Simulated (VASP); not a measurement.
## Geometry relaxation, with input and output: Li3HSe (part 1 of 2)

Li3HSe (Pm-3m, 5 atoms in the cell), computed with Kohn-Sham DFT of a periodic cell, PBE, VASP PAW PBE potentials, soft, no spin polarisation (VASP 6.6.1).

The structure was built on a prototype by a generator; it need not be a known phase.

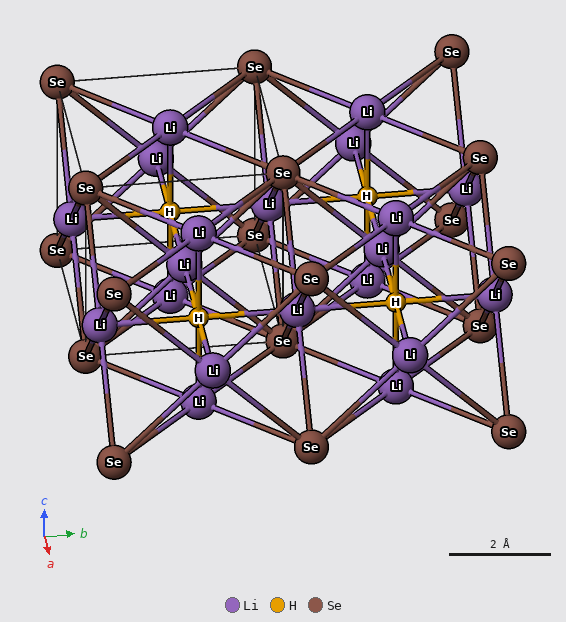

The starting structure (ball-and-stick view of the cell of the calculation, repeated 2 × 2 × 1, seen at an oblique angle).

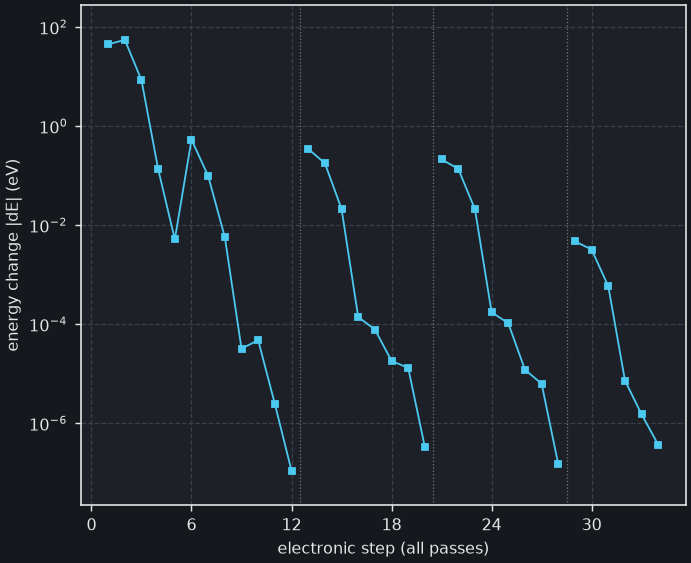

Convergence of the self-consistent field: energy change |dE| against the electronic step. Each stretch between dotted lines is the SCF of one geometry step of a relaxation. The 4 ionic steps take 6 to 12 electronic steps each. The density is held fixed in the first few steps, and dE rises again when its update begins.

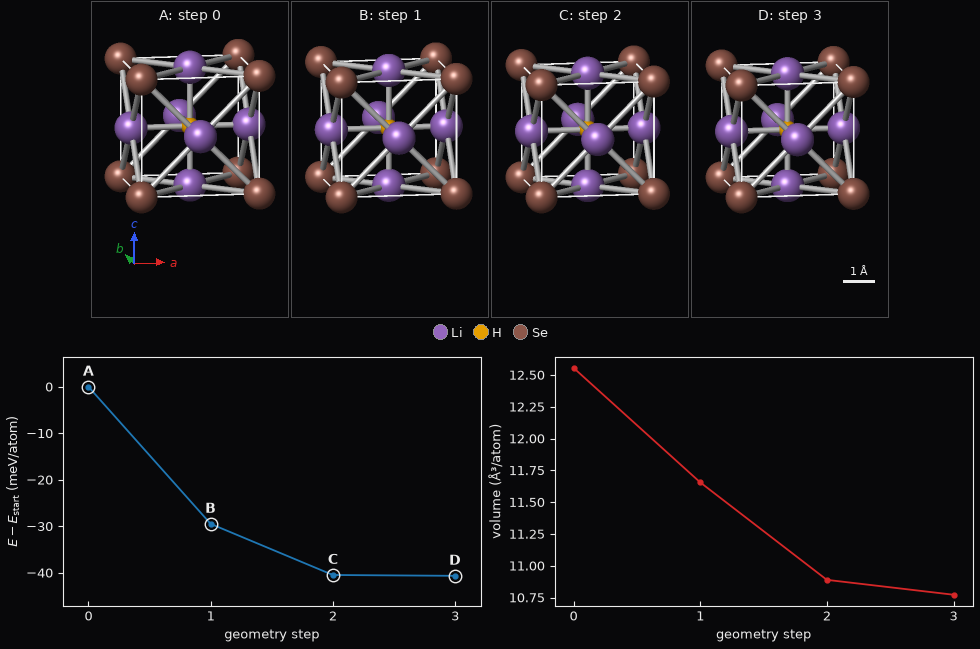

Frames of the relaxation (ball-and-stick view of the cell of the calculation, seen slightly off an axis) above the curves, on which the letters mark them (steps are counted from 0).

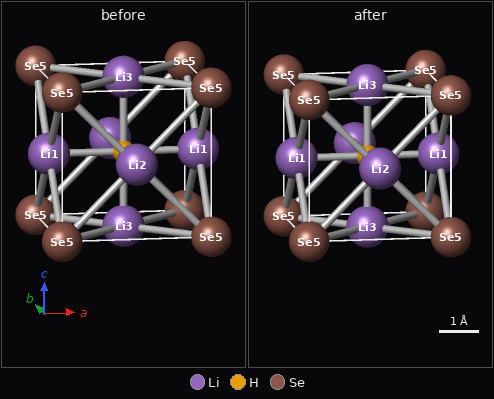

Before (left) and after (right) the relaxation, at one scale (ball-and-stick view of the cell of the calculation, seen slightly off an axis). The energy falls by 40.7 meV per atom in 3 geometry steps. All forces vanish by symmetry, so only the cell relaxes. The atoms keep their places relative to the cell (all moves are under 0.005 Å). Cell: a = b = c 3.974 → 3.776 Å (−5.0 %). Volume −14.2 %. Among the contacts that change: Li1–Se5 2.810 → 2.670 Å, Li1–H4 1.987 → 1.888 Å. The space group stays Pm-3m (No. 221). (Atoms are counted from 1 in the order of the input.)

These pictures come from the run below.

## INCAR
```
SYSTEM = Li3HSe
  PREC = Accurate
  ENCUT = 300
  EDIFF = 1E-6
  ISMEAR = 0
  SIGMA = 0.03
  LREAL = .False.
  LASPH = .True.
  NELM = 80
  ALGO = Normal
  ISIF = 3
  LWAVE = .False.
  LCHARG = .False.
  GGA = PE
  IBRION = 2
  NSW = 90
  EDIFFG = -0.01
```

## KPOINTS
```
Automatic mesh
0
Gamma
  4 4 4
  0 0 0
```

## POSCAR
```
Li3HSe
1.0
    3.9744000000      0.0000000000      0.0000000000
    0.0000000000      3.9744000000      0.0000000000
    0.0000000000      0.0000000000      3.9744000000
Li H Se
3 1 1
Direct
    0.0000000000      0.5000000000      0.5000000000
    0.5000000000      0.0000000000      0.5000000000
    0.5000000000      0.5000000000      0.0000000000
    0.5000000000      0.5000000000      0.5000000000
    0.0000000000      0.0000000000      0.0000000000
```

Run as:
```bash
cat potpaw_PBE.64/Li_sv/POTCAR potpaw_PBE.64/H_s/POTCAR potpaw_PBE.64/Se/POTCAR > POTCAR
mpirun -np 1 vasp_std > vasp.out
```

## OSZICAR
```
N       E                     dE             d eps       ncg     rms          rms(c)
DAV:   1     0.446934518249E+02    0.44693E+02   -0.56521E+03   240   0.968E+02
DAV:   2    -0.106934693275E+02   -0.55387E+02   -0.52827E+02   300   0.208E+02
DAV:   3    -0.191872216602E+02   -0.84938E+01   -0.84660E+01   452   0.591E+01
DAV:   4    -0.193229847520E+02   -0.13576E+00   -0.13575E+00   292   0.101E+01
DAV:   5    -0.193281676998E+02   -0.51829E-02   -0.51829E-02   368   0.155E+00    0.520E+00
DAV:   6    -0.187941013582E+02    0.53407E+00   -0.37243E-01   260   0.326E+00    0.278E+00
DAV:   7    -0.186949422292E+02    0.99159E-01   -0.51304E-01   264   0.400E+00    0.589E-01
DAV:   8    -0.187006567415E+02   -0.57145E-02   -0.31074E-02   296   0.145E+00    0.962E-02
DAV:   9    -0.187006888680E+02   -0.32127E-04   -0.23319E-03   288   0.347E-01    0.569E-02
DAV:  10    -0.187007367909E+02   -0.47923E-04   -0.23261E-04   308   0.137E-01    0.140E-02
DAV:  11    -0.187007392591E+02   -0.24682E-05   -0.10957E-05   300   0.283E-02    0.363E-03
DAV:  12    -0.187007391486E+02    0.11055E-06   -0.14947E-06   264   0.864E-03
   1 F= -.18700739E+02 E0= -.18700739E+02  d E =-.187007E+02
       N       E                     dE             d eps       ncg     rms          rms(c)
DAV:   1    -0.190477899609E+02   -0.34705E+00   -0.29686E+00   244   0.114E+01    0.289E+00
DAV:   2    -0.188693597652E+02    0.17843E+00   -0.31543E-01   256   0.443E+00    0.142E+00
DAV:   3    -0.188479699090E+02    0.21390E-01   -0.12931E-01   252   0.195E+00    0.629E-01
DAV:   4    -0.188481102044E+02   -0.14030E-03   -0.95974E-03   272   0.673E-01    0.242E-01
DAV:   5    -0.188481887006E+02   -0.78496E-04   -0.18213E-03   260   0.313E-01    0.112E-01
DAV:   6    -0.188481704322E+02    0.18268E-04   -0.12546E-04   312   0.102E-01    0.636E-02
DAV:   7    -0.188481573138E+02    0.13118E-04   -0.64235E-05   260   0.401E-02    0.135E-02
DAV:   8    -0.188481576425E+02   -0.32863E-06   -0.23727E-06   248   0.129E-02
   2 F= -.18848158E+02 E0= -.18848158E+02  d E =-.147418E+00
       N       E                     dE             d eps       ncg     rms          rms(c)
DAV:   1    -0.190618019795E+02   -0.21364E+00   -0.24930E+00   240   0.106E+01    0.259E+00
DAV:   2    -0.189243268404E+02    0.13748E+00   -0.26285E-01   256   0.414E+00    0.131E+00
DAV:   3    -0.189032043369E+02    0.21123E-01   -0.10035E-01   244   0.177E+00    0.556E-01
DAV:   4    -0.189030291043E+02    0.17523E-03   -0.66787E-03   276   0.582E-01    0.245E-01
DAV:   5    -0.189031342467E+02   -0.10514E-03   -0.10870E-03   284   0.265E-01    0.979E-02
DAV:   6    -0.189031221064E+02    0.12140E-04   -0.10751E-04   324   0.937E-02    0.464E-02
DAV:   7    -0.189031157860E+02    0.63204E-05   -0.27486E-05   256   0.291E-02    0.823E-03
DAV:   8    -0.189031159349E+02   -0.14888E-06   -0.10715E-06   140   0.101E-02
   3 F= -.18903116E+02 E0= -.18903116E+02  d E =-.202377E+00
       N       E                     dE             d eps       ncg     rms          rms(c)
DAV:   1    -0.189078416982E+02   -0.47259E-02   -0.61073E-02   240   0.167E+00    0.396E-01
DAV:   2    -0.189046094032E+02    0.32323E-02   -0.72219E-03   260   0.691E-01    0.206E-01
DAV:   3    -0.189040251140E+02    0.58429E-03   -0.25135E-03   244   0.286E-01    0.829E-02
DAV:   4    -0.189040177933E+02    0.73207E-05   -0.16619E-04   280   0.924E-02    0.369E-02
DAV:   5    -0.189040193061E+02   -0.15128E-05   -0.24381E-05   284   0.415E-02    0.146E-02
DAV:   6    -0.189040189382E+02    0.36788E-06   -0.26996E-06   228   0.143E-02
   4 F= -.18904019E+02 E0= -.18904019E+02  d E =-.203280E+00
```

## Parts of OUTCAR
```
SYSTEM = Li3HSe
   PREC = Accurate
   ENCUT = 300
   EDIFF = 1E-6
   ISMEAR = 0
   LREAL = .False.
   LASPH = .True.
   NELM = 80
   ISIF = 3
   GGA = PE
   IBRION = 2
   NSW = 90
   EDIFFG = -0.01

 ion  position               nearest neighbor table
   1  0.000  0.500  0.500-
   2  0.500  0.000  0.500-
   3  0.500  0.500  0.000-
   4  0.500  0.500  0.500-
   5  0.000  0.000  0.000-

  LATTYP: Found a simple cubic cell.
 ALAT       =     3.9744000000

  Lattice vectors:

 A1 = (   3.9744000000,   0.0000000000,   0.0000000000)
 A2 = (   0.0000000000,   3.9744000000,   0.0000000000)
 A3 = (   0.0000000000,   0.0000000000,   3.9744000000)

Analysis of symmetry for initial positions (statically):
=====================================================================
 Subroutine PRICEL returns:
 Original cell was already a primitive cell.

 Routine SETGRP: Setting up the symmetry group for a
 simple cubic supercell.

 Subroutine GETGRP returns: Found 48 space group operations
 (whereof 48 operations were pure point group operations)
 out of a pool of 48 trial point group operations.

The static configuration has the point symmetry O_h .

Analysis of symmetry for dynamics (positions and initial velocities):
=====================================================================
 Subroutine PRICEL returns:
 Original cell was already a primitive cell.

 Routine SETGRP: Setting up the symmetry group for a
 simple cubic supercell.

 Subroutine GETGRP returns: Found 48 space group operations
 (whereof 48 operations were pure point group operations)
 out of a pool of 48 trial point group operations.

The dynamic configuration has the point symmetry O_h .

 Subroutine INISYM returns: Found 48 space group operations
 (whereof 48 operations are pure point group operations),
 and found     1 'primitive' translations

----------------------------------------------------------------------------------------

                                     Primitive cell

  volume of cell :      62.7790

  direct lattice vectors                    reciprocal lattice vectors
     3.974400000  0.000000000  0.000000000     0.251610306  0.000000000  0.000000000
     0.000000000  3.974400000  0.000000000     0.000000000  0.251610306  0.000000000
     0.000000000  0.000000000  3.974400000     0.000000000  0.000000000  0.251610306

  length of vectors
     3.974400000  3.974400000  3.974400000     0.251610306  0.251610306  0.251610306

  position of ions in fractional coordinates (direct lattice)
     0.000000000  0.500000000  0.500000000
     0.500000000  0.000000000  0.500000000
     0.500000000  0.500000000  0.000000000
     0.500000000  0.500000000  0.500000000
     0.000000000  0.000000000  0.000000000

  ion indices of the primitive-cell ions
   primitive index   ion index
                 1           1
                 2           2
                 3           3
                 4           4
                 5           5

----------------------------------------------------------------------------------------

 KPOINTS: Automatic mesh

Automatic generation of k-mesh.
 Grid dimensions read from file:
 generate k-points for:    4    4    4

 Generating k-lattice:

  Cartesian coordinates                     Fractional coordinates (reciprocal lattice)
     0.062902576  0.000000000  0.000000000     0.250000000  0.000000000  0.000000000
     0.000000000  0.062902576  0.000000000     0.000000000  0.250000000  0.000000000
     0.000000000  0.000000000  0.062902576     0.000000000  0.000000000  0.250000000

  Length of vectors
     0.062902576  0.062902576  0.062902576

  Shift w.r.t. Gamma in fractional coordinates (k-lattice)
     0.000000000  0.000000000  0.000000000

 Subroutine IBZKPT returns following result:
 ===========================================

 Found     10 irreducible k-points:

 Following reciprocal coordinates:
            Coordinates               Weight
  0.000000  0.000000  0.000000      1.000000
  0.250000  0.000000  0.000000      6.000000
  0.500000  0.000000  0.000000      3.000000
  0.250000  0.250000  0.000000     12.000000
  0.500000  0.250000  0.000000     12.000000
  0.500000  0.500000  0.000000      3.000000
  0.250000  0.250000  0.250000      8.000000
  0.500000  0.250000  0.250000     12.000000
  0.500000  0.500000  0.250000      6.000000
  0.500000  0.500000  0.500000      1.000000
   k-points           NKPTS =     10   k-points in BZ     NKDIM =     10   number of bands    NBANDS=     12
   number of dos      NEDOS =    301   number of ions     NIONS =      5
   total plane-waves  NPLWV =  13824
   dimension x,y,z NGX =    24 NGY =   24 NGZ =   24
   dimension x,y,z NGXF=    48 NGYF=   48 NGZF=   48
   ions per type =               3   1   1
   NGX,Y,Z   is equivalent  to a cutoff of  10.04, 10.04, 10.04 a.u.
   NGXF,Y,Z  is equivalent  to a cutoff of  20.08, 20.08, 20.08 a.u.
 SYSTEM =  Li3HSe
   PREC   = accura    normal or accurate (medium, high low for compatibility)
   ISTART =      0    job   : 0-new  1-cont  2-samecut
   ICHARG =      2    charge: 1-file 2-atom 10-const
   ISPIN  =      1    spin polarized calculation?
   LNONCOLLINEAR =      F non collinear calculations
   LSORBIT =      F    spin-orbit coupling
   LASPH  =      T    aspherical Exc in radial PAW
   ENCUT  =  300.0 eV  22.05 Ry    4.70 a.u.   5.61  5.61  5.61*2*pi/ulx,y,z
   NELM   =     80;   NELMIN=  2; NELMDL= -5     # of ELM steps
   EDIFF  = 0.1E-05   stopping-criterion for ELM
   LREAL  =      F    real-space projection
   EDIFFG = -.1E-01   stopping-criterion for IOM
   NSW    =     90    number of steps for IOM
   IBRION =      2    ionic relax: 0-MD 1-quasi-New 2-CG
   NFREE  =      1    steps in history (QN), initial steepest desc. (CG)
   ISIF   =      3    stress and relaxation
   ISYM   =      2    0-nonsym 1-usesym 2-fastsym
   POTIM  = 0.5000    time-step for ionic-motion
   TEBEG  =    0.0;   TEEND  =   0.0 temperature during run
   PSTRESS=    0.0 pullay stress
   NELECT =      16.0000    total number of electrons
   NUPDOWN=      -1.0000    fix difference up-down
   EMIN   =  10.00;   EMAX   =-10.00  energy-range for DOS
   EFERMI =   0.00;   METHOD = LEGACY
   ISMEAR =     0;   SIGMA  =   0.03  broadening in eV -4-tet -1-fermi 0-gaus
   EFERMI_NEDOS =   21; number of points for ismear=-14 and -15
   IALGO  =     38    algorithm
   IMIX   =      4    mixing-type and parameters
     AMIX     =   0.40;   BMIX     =  1.00
     AMIX_MAG =   1.60;   BMIX_MAG =  1.00
  volume/ion in A,a.u.               =      12.56        84.73
  Fermi-wavevector in a.u.,A,eV,Ry     =   1.037950  1.961442 14.658114  1.077341
  Thomas-Fermi vector in A             =   2.172412
   LORBIT       =      0    0 simple, 1 ext, 2 COOP (PROOUT), +10 PAW based schemes
   GGA     = PE    functional components
   LHFCALC =     F    Hartree Fock is set to
   AEXX    =    0.0000 exact exchange contribution
   IVDW    =     0    specifies the selected vdW correction
   LEPSILON=     F    determine dielectric tensor
   LRPA    =     F    only Hartree local field effects (RPA)
 conjugate gradient relaxation of ions
 non-spin polarized calculation
 Gauss-broadening in eV      SIGMA  =   0.03
  energy-cutoff  :      300.00
  volume of cell :       62.78
 maximum number of plane-waves:       768
 NGX is ok and might be reduce to    24
   NGX = 11   NGY = 11   NGZ = 11

--------------------------------------- Ionic step        1  -------------------------------------------

 number of electron      15.9999971 magnetization

 Free energy of the ion-electron system (eV)
  ---------------------------------------------------
  ext. energy  EPLUGINS =         0.00000000
  ---------------------------------------------------
  free energy    TOTEN  =       -18.70073915 eV

  energy without entropy =      -18.70073915  energy(sigma->0) =      -18.70073915

------------------------ aborting loop because EDIFF is reached ----------------------------------------
```

(Continued in part 2 of 2.)

The PBE cell relaxation behind this (5 atoms in its input) took 9.9 s (wall time) on one MPI rank of Intel Xeon Platinum 8488C (Sapphire Rapids). The host was shared, so the time is rough.

A second look at the settings:

There is a fault in the input of the VASP run above. ENCUT = 300 eV lies below the default cutoff (ENMAX) of the Li_sv potential. An incomplete basis shows most in the stress, where it acts as a false pressure (Pulay stress), and so also in a relaxed cell. The usual choice for stresses is about 1.3 times the largest ENMAX.

So the calculation was run again with this line in the INCAR, all else as before:

```
ENCUT = 650
```

|  | first run | second run |
| --- | --- | --- |
| relaxed volume per atom (Å³) | 10.77 | 12.25 |
| relaxed length of the first cell vector (Å) | 3.776 | 3.942 |
| gap on the k mesh (eV) | 4.34 | 3.43 |

With the change the relaxed volume per atom grows by 1.48 Å³ (14 %) and the gap falls by 0.91 eV. As far as this setting goes, the second run's values are the better ones. The other settings and the input cell are as before, and weren't tested.

Both runs used VASP 6.6.1, the later one in a build with local bug fixes that don't change this comparison. The second took 17 s on one core of an Intel Xeon 6975P-C, on a shared host.
